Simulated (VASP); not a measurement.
Geometry relaxation of SiC (part 1 of 3)

- system: SiC (4 atoms in the cell)
- method: Kohn-Sham DFT of a periodic cell, PBE, VASP PAW PBE potentials, recommended, no spin polarisation (VASP 6.6.1)

The structure derives from an entry of the Crystallography Open Database.

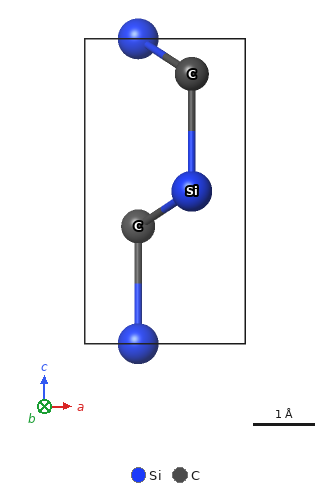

Fig. 1: The input geometry (ball-and-stick view of the cell of the calculation, along the b axis).

**INCAR**
```
ALGO = Normal
EDIFF = 1E-7
EDIFFG = -0.002
ENCUT = 250
GGA = PE
IBRION = 2
ISIF = 3
ISMEAR = 0
LASPH = T
LCHARG = F
LREAL = F
LWAVE = F
NELM = 80
NSW = 80
PREC = Accurate
SIGMA = 0.02
```

**KPOINTS**
```
k-points
0
Gamma
  12 12 6
```

**POSCAR**
```
SiC
1.0
    3.0760000000      0.0000000000      0.0000000000
   -1.5380000000      2.6638941400      0.0000000000
    0.0000000000      0.0000000000      5.0480000000
Si C
2 2
Direct
    0.3333333300      0.6666666700      0.0000000000
    0.6666666700      0.3333333300      0.5000000000
    0.3333333300      0.6666666700      0.3850000000
    0.6666666700      0.3333333300      0.8850000000
```

Run on 1 thread of AMD EPYC (Zen 3), 64 GiB of memory available, shared host.

Launch command:
```bash
cat potpaw_PBE.64/Si/POTCAR potpaw_PBE.64/C/POTCAR > POTCAR
mpirun -np 1 vasp_std > vasp.out
```

**OSZICAR**
```
N       E                     dE             d eps       ncg     rms          rms(c)
DAV:   1     0.119904130398E+02    0.11990E+02   -0.47470E+03  1864   0.659E+02
DAV:   2    -0.314807172200E+02   -0.43471E+02   -0.40141E+02  2608   0.142E+02
DAV:   3    -0.331284251168E+02   -0.16477E+01   -0.16397E+01  2372   0.271E+01
DAV:   4    -0.331429000922E+02   -0.14475E-01   -0.14470E-01  2184   0.289E+00
DAV:   5    -0.331431427098E+02   -0.24262E-03   -0.24257E-03  2376   0.340E-01    0.128E+01
DAV:   6    -0.302195698677E+02    0.29236E+01   -0.74976E+00  2220   0.170E+01    0.598E+00
DAV:   7    -0.300735353211E+02    0.14603E+00   -0.87721E-01  2304   0.594E+00    0.226E+00
DAV:   8    -0.300561651668E+02    0.17370E-01   -0.46784E-02  2152   0.149E+00    0.478E-01
DAV:   9    -0.300555353917E+02    0.62978E-03   -0.56596E-03  2252   0.566E-01    0.128E-01
DAV:  10    -0.300557543295E+02   -0.21894E-03   -0.40905E-04  2076   0.153E-01    0.436E-02
DAV:  11    -0.300557730419E+02   -0.18712E-04   -0.47624E-05  2220   0.578E-02    0.899E-03
DAV:  12    -0.300557735867E+02   -0.54480E-06   -0.30129E-06  2244   0.124E-02    0.289E-03
DAV:  13    -0.300557737183E+02   -0.13169E-06   -0.22985E-07  1868   0.378E-03    0.194E-03
DAV:  14    -0.300557736594E+02    0.58923E-07   -0.50931E-08  1224   0.166E-03
   1 F= -.30055774E+02 E0= -.30055774E+02  d E =-.300558E+02
       N       E                     dE             d eps       ncg     rms          rms(c)
DAV:   1    -0.300882579254E+02   -0.32484E-01   -0.14977E+01  2048   0.335E+01    0.322E+00
DAV:   2    -0.299875307457E+02    0.10073E+00   -0.46676E-01  2148   0.545E+00    0.169E+00
DAV:   3    -0.299428948896E+02    0.44636E-01   -0.89225E-02  2176   0.233E+00    0.273E-01
DAV:   4    -0.299411338603E+02    0.17610E-02   -0.75065E-03  2204   0.659E-01    0.193E-01
DAV:   5    -0.299407650546E+02    0.36881E-03   -0.41432E-04  2140   0.143E-01    0.146E-01
DAV:   6    -0.299407133928E+02    0.51662E-04   -0.56124E-05  2188   0.612E-02    0.847E-03
DAV:   7    -0.299407120107E+02    0.13821E-05   -0.81367E-06  2248   0.214E-02    0.569E-03
DAV:   8    -0.299407112233E+02    0.78734E-06   -0.10517E-06  2264   0.908E-03    0.134E-03
DAV:   9    -0.299407111685E+02    0.54791E-07   -0.17940E-07  1692   0.299E-03
   2 F= -.29940711E+02 E0= -.29940711E+02  d E =0.115062E+00
       N       E                     dE             d eps       ncg     rms          rms(c)
DAV:   1    -0.302150015293E+02   -0.27429E+00   -0.47465E+00  2020   0.184E+01    0.167E+00
DAV:   2    -0.301855312372E+02    0.29470E-01   -0.12809E-01  2192   0.289E+00    0.985E-01
DAV:   3    -0.301713033054E+02    0.14228E-01   -0.33321E-02  2176   0.136E+00    0.148E-01
DAV:   4    -0.301706784213E+02    0.62488E-03   -0.28433E-03  2188   0.409E-01    0.888E-02
DAV:   5    -0.301705054024E+02    0.17302E-03   -0.22987E-04  2092   0.106E-01    0.762E-02
DAV:   6    -0.301704961483E+02    0.92541E-05   -0.36605E-05  2244   0.541E-02    0.214E-02
DAV:   7    -0.301704905168E+02    0.56315E-05   -0.91846E-06  2112   0.249E-02    0.326E-03
DAV:   8    -0.301704906533E+02   -0.13649E-06   -0.11392E-06  2312   0.842E-03    0.289E-03
DAV:   9    -0.301704906467E+02    0.66148E-08   -0.12146E-07  1200   0.263E-03
   3 F= -.30170491E+02 E0= -.30170491E+02  d E =-.114717E+00
       N       E                     dE             d eps       ncg     rms          rms(c)
DAV:   1    -0.301705761615E+02   -0.85508E-04   -0.13399E-03  2044   0.310E-01    0.284E-02
DAV:   2    -0.301705672366E+02    0.89250E-05   -0.37144E-05  2180   0.490E-02    0.160E-02
DAV:   3    -0.301705647953E+02    0.24413E-05   -0.87954E-06  2164   0.222E-02    0.250E-03
DAV:   4    -0.301705649243E+02   -0.12902E-06   -0.72359E-07  2148   0.649E-03    0.153E-03
DAV:   5    -0.301705651087E+02   -0.18433E-06   -0.48819E-08  1048   0.161E-03    0.114E-03
DAV:   6    -0.301705652122E+02   -0.10356E-06   -0.13438E-08   980   0.968E-04    0.106E-04
DAV:   7    -0.301705652183E+02   -0.60850E-08   -0.25304E-09   948   0.427E-04
   4 F= -.30170565E+02 E0= -.30170565E+02  d E =-.114792E+00
       N       E                     dE             d eps       ncg     rms          rms(c)
DAV:   1    -0.301751736040E+02   -0.46084E-02   -0.49272E-01  1872   0.615E+00    0.183E-01
DAV:   2    -0.301750547726E+02    0.11883E-03   -0.51553E-03  2344   0.552E-01    0.101E-01
DAV:   3    -0.301747826354E+02    0.27214E-03   -0.50182E-04  2088   0.176E-01    0.185E-02
DAV:   4    -0.301747806695E+02    0.19659E-05   -0.54909E-05  2260   0.566E-02    0.122E-02
DAV:   5    -0.301747796458E+02    0.10237E-05   -0.25808E-06  2120   0.121E-02    0.614E-03
DAV:   6    -0.301747796686E+02   -0.22859E-07   -0.30969E-07  2132   0.482E-03
   5 F= -.30174780E+02 E0= -.30174780E+02  d E =-.421445E-02
       N       E                     dE             d eps       ncg     rms          rms(c)
DAV:   1    -0.301752367958E+02   -0.45715E-03   -0.26619E-02  1888   0.143E+00    0.430E-02
DAV:   2    -0.301752318138E+02    0.49820E-05   -0.28440E-04  2344   0.130E-01    0.232E-02
DAV:   3    -0.301752189689E+02    0.12845E-04   -0.24629E-05  2100   0.396E-02    0.434E-03
DAV:   4    -0.301752192693E+02   -0.30041E-06   -0.30464E-06  2268   0.132E-02    0.281E-03
DAV:   5    -0.301752193189E+02   -0.49560E-07   -0.10252E-07  1212   0.270E-03
   6 F= -.30175219E+02 E0= -.30175219E+02  d E =-.465410E-02
       N       E                     dE             d eps       ncg     rms          rms(c)
DAV:   1    -0.301765831415E+02   -0.13639E-02   -0.67590E-02  2228   0.215E+00    0.205E-01
DAV:   2    -0.301756555886E+02    0.92755E-03   -0.26841E-03  2256   0.457E-01    0.105E-01
DAV:   3    -0.301751598566E+02    0.49573E-03   -0.97795E-04  2288   0.261E-01    0.170E-02
DAV:   4    -0.301751667060E+02   -0.68493E-05   -0.11806E-04  2128   0.790E-02    0.101E-02
DAV:   5    -0.301751653117E+02    0.13943E-05   -0.29459E-06  2292   0.147E-02    0.142E-03
DAV:   6    -0.301751652788E+02    0.32925E-07   -0.58954E-07  1996   0.545E-03
   7 F= -.30175165E+02 E0= -.30175165E+02  d E =0.540401E-04
       N       E                     dE             d eps       ncg     rms          rms(c)
DAV:   1    -0.301760923391E+02   -0.92703E-03   -0.17716E-02  2228   0.110E+00    0.105E-01
DAV:   2    -0.301758486416E+02    0.24370E-03   -0.69821E-04  2248   0.233E-01    0.540E-02
DAV:   3    -0.301757189895E+02    0.12965E-03   -0.25582E-04  2288   0.134E-01    0.875E-03
DAV:   4    -0.301757206498E+02   -0.16603E-05   -0.31142E-05  2116   0.405E-02    0.520E-03
DAV:   5    -0.301757203617E+02    0.28816E-06   -0.78032E-07  2276   0.757E-03    0.724E-04
DAV:   6    -0.301757203892E+02   -0.27541E-07   -0.15463E-07  1720   0.279E-03
   8 F= -.30175720E+02 E0= -.30175720E+02  d E =-.501070E-03
       N       E                     dE             d eps       ncg     rms          rms(c)
DAV:   1    -0.301757203717E+02   -0.10041E-07   -0.63694E-06  2232   0.208E-02    0.197E-03
DAV:   2    -0.301757202756E+02    0.96097E-07   -0.25060E-07  2108   0.443E-03
   9 F= -.30175720E+02 E0= -.30175720E+02  d E =-.500957E-03
       N       E                     dE             d eps       ncg     rms          rms(c)
DAV:   1    -0.301757237096E+02   -0.33379E-05   -0.13373E-04  2088   0.944E-02    0.138E-02
DAV:   2    -0.301757213257E+02    0.23840E-05   -0.43409E-06  2192   0.158E-02    0.738E-03
DAV:   3    -0.301757213533E+02   -0.27616E-07   -0.12421E-06  2116   0.750E-03    0.118E-03
DAV:   4    -0.301757215083E+02   -0.15508E-06   -0.10225E-07  1064   0.232E-03    0.623E-04
DAV:   5    -0.301757216243E+02   -0.11597E-06   -0.14857E-08   960   0.104E-03    0.549E-04
DAV:   6    -0.301757216757E+02   -0.51365E-07   -0.16609E-09   936   0.371E-04
  10 F= -.30175722E+02 E0= -.30175722E+02  d E =-.140008E-05
       N       E                     dE             d eps       ncg     rms          rms(c)
DAV:   1    -0.301757250595E+02   -0.34352E-05   -0.24400E-05  2088   0.403E-02    0.593E-03
DAV:   2    -0.301757247078E+02    0.35174E-06   -0.79595E-07  2160   0.677E-03    0.319E-03
DAV:   3    -0.301757242556E+02    0.45218E-06   -0.20201E-07  1228   0.319E-03    0.502E-04
DAV:   4    -0.301757241428E+02    0.11278E-06   -0.16391E-08   936   0.118E-03    0.270E-04
DAV:   5    -0.301757240983E+02    0.44507E-07   -0.57519E-09   924   0.533E-04
  11 F= -.30175724E+02 E0= -.30175724E+02  d E =-.382269E-05
       N       E                     dE             d eps       ncg     rms          rms(c)
DAV:   1    -0.301757241417E+02    0.11164E-08   -0.36266E-07  2012   0.493E-03    0.669E-04
DAV:   2    -0.301757241379E+02    0.37317E-08   -0.10910E-08   936   0.818E-04
  12 F= -.30175724E+02 E0= -.30175724E+02  d E =-.386235E-05
```

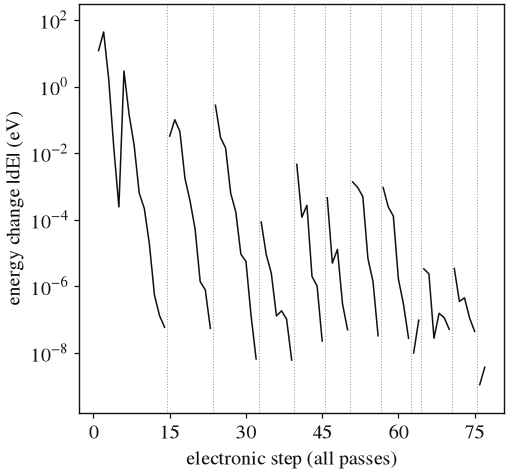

Fig. 2: Convergence of the self-consistent field: energy change |dE| against the electronic step. Each stretch between dotted lines is the SCF of one geometry step of a relaxation. The 12 ionic steps take 2 to 14 electronic steps each. The density is held fixed in the first few steps, and dE rises again when its update begins.

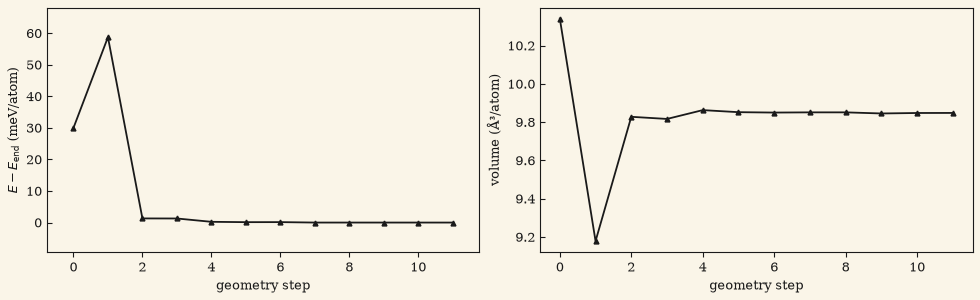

Fig. 3: Progress of the relaxation, step by step (steps are counted from 0).

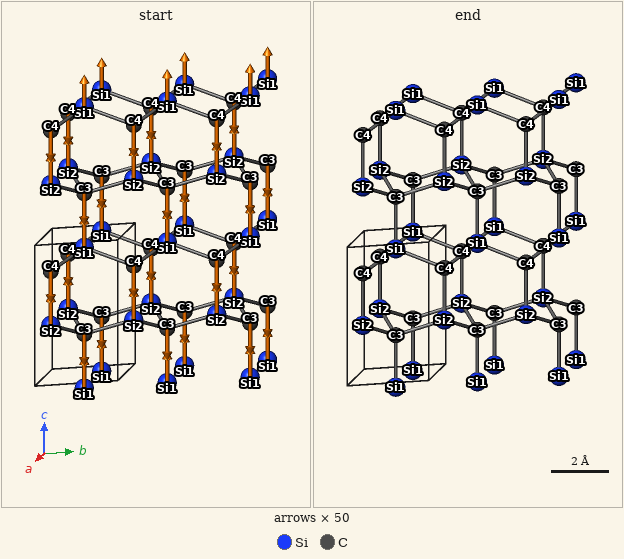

Fig. 4: Before (left) and after (right) the relaxation, at one scale (ball-and-stick view of the cell of the calculation, repeated 2 × 3 × 2, seen slightly off an axis). The orange arrows give the displacements (without the part carried along by the change of the cell), magnified 50 times. The energy falls by 30.0 meV per atom in 11 geometry steps. Largest force component: 0.78 eV/Å at the start, under 0.0001 eV/Å at the end. The largest moves relative to the cell, 0.023 Å, are those of Si1, Si2, C3 and C4. Largest moves by element: C 0.023 Å, Si 0.023 Å. The volume changes by −4.8 %, with a = b 3.076 → 3.027 Å (−1.6 %), c 5.048 → 4.966 Å (−1.6 %). Among the contacts that change: Si1–C3 1.943 → 1.865 Å, Si1–C4 1.868 → 1.853 Å. The space group stays P6_3mc (No. 186). (Atoms are counted from 1 in the order of the input.)

**Parts of OUTCAR**
```
EDIFF = 1E-7
   EDIFFG = -0.002
   ENCUT = 250
   GGA = PE
   IBRION = 2
   ISIF = 3
   ISMEAR = 0
   LASPH = T
   LREAL = F
   NELM = 80
   NSW = 80
   PREC = Accurate

 ion  position               nearest neighbor table
   1  0.333  0.667  0.000-   4 1.87   4 1.87   4 1.87   3 1.94   2 3.09   2 3.09   2 3.09   2 3.09
                             2 3.09   2 3.09
   2  0.667  0.333  0.500-   3 1.87   3 1.87   3 1.87   4 1.94   1 3.09   1 3.09   1 3.09   1 3.09
                             1 3.09   1 3.09
   3  0.333  0.667  0.385-   2 1.87   2 1.87   2 1.87   1 1.94
   4  0.667  0.333  0.885-   1 1.87   1 1.87   1 1.87   2 1.94

  LATTYP: Found a hexagonal cell.
 ALAT       =     3.0760000000
 C/A-ratio  =     1.6410923277

  Lattice vectors:

 A1 = (   3.0760000000,   0.0000000000,   0.0000000000)
 A2 = (  -1.5380000000,   2.6638941400,   0.0000000000)
 A3 = (   0.0000000000,   0.0000000000,   5.0480000000)

Analysis of symmetry for initial positions (statically):
=====================================================================
 Subroutine PRICEL returns:
 Original cell was already a primitive cell.

 Routine SETGRP: Setting up the symmetry group for a
 hexagonal supercell.

 Subroutine GETGRP returns: Found 12 space group operations
 (whereof  6 operations were pure point group operations)
 out of a pool of 24 trial point group operations.

The static configuration has the point symmetry C_3v.
 The point group associated with its full space group is C_6v.

Analysis of symmetry for dynamics (positions and initial velocities):
=====================================================================
 Subroutine PRICEL returns:
 Original cell was already a primitive cell.

 Routine SETGRP: Setting up the symmetry group for a
 hexagonal supercell.

 Subroutine GETGRP returns: Found 12 space group operations
 (whereof  6 operations were pure point group operations)
 out of a pool of 24 trial point group operations.

The dynamic configuration has the point symmetry C_3v.
 The point group associated with its full space group is C_6v.

 Subroutine INISYM returns: Found 12 space group operations
 (whereof  6 operations are pure point group operations),
 and found     1 'primitive' translations

----------------------------------------------------------------------------------------

                                     Primitive cell

  volume of cell :      41.3640

  direct lattice vectors                    reciprocal lattice vectors
     3.076000000  0.000000000  0.000000000     0.325097529  0.187695146  0.000000000
    -1.538000000  2.663894140  0.000000000     0.000000000  0.375390292  0.000000000
     0.000000000  0.000000000  5.048000000     0.000000000  0.000000000  0.198098257

  length of vectors
     3.076000000  3.075999998  5.048000000     0.375390292  0.375390292  0.198098257

  position of ions in fractional coordinates (direct lattice)
     0.333333330  0.666666670  0.000000000
     0.666666670  0.333333330  0.500000000
     0.333333330  0.666666670  0.385000000
     0.666666670  0.333333330  0.885000000

  ion indices of the primitive-cell ions
   primitive index   ion index
                 1           1
                 2           2
                 3           3
                 4           4
```

(Continued in part 2 of 3.)

The PBE cell relaxation behind this (4 atoms in its input) took 80 s (wall time) on one MPI rank of AMD EPYC 7R43 (Zen 3). The machine was shared with other jobs, which can slow a run.

Follow-up:

There is a fault in the input of the VASP run above. ENCUT = 250 eV lies below the default cutoff (ENMAX) of the C potential. An incomplete basis shows most in the stress, where it acts as a false pressure (Pulay stress), and so also in a relaxed cell. The usual choice for stresses is about 1.3 times the largest ENMAX.

So the calculation was run again with this line in the INCAR, all else as before:

```
ENCUT = 520
```

|  | first run | second run |
| --- | --- | --- |
| relaxed volume per atom (Å³) | 9.85 | 10.50 |
| relaxed length of the first cell vector (Å) | 3.027 | 3.092 |
| relaxed length of the third cell vector (Å) | 4.966 | 5.074 |
| gap on the k mesh (eV) | 2.14 | 2.30 |

With the change the relaxed volume per atom grows by 0.65 Å³ (6.6 %) and the gap rises by 0.16 eV. As far as this setting goes, the second run's values are the better ones. The other settings and the input cell are as before, and weren't tested.

Both runs used VASP 6.6.1, the later one in a build with local bug fixes that don't change this comparison. The second took 120 s on one core of an Intel Xeon Platinum 8375C, on a shared host.
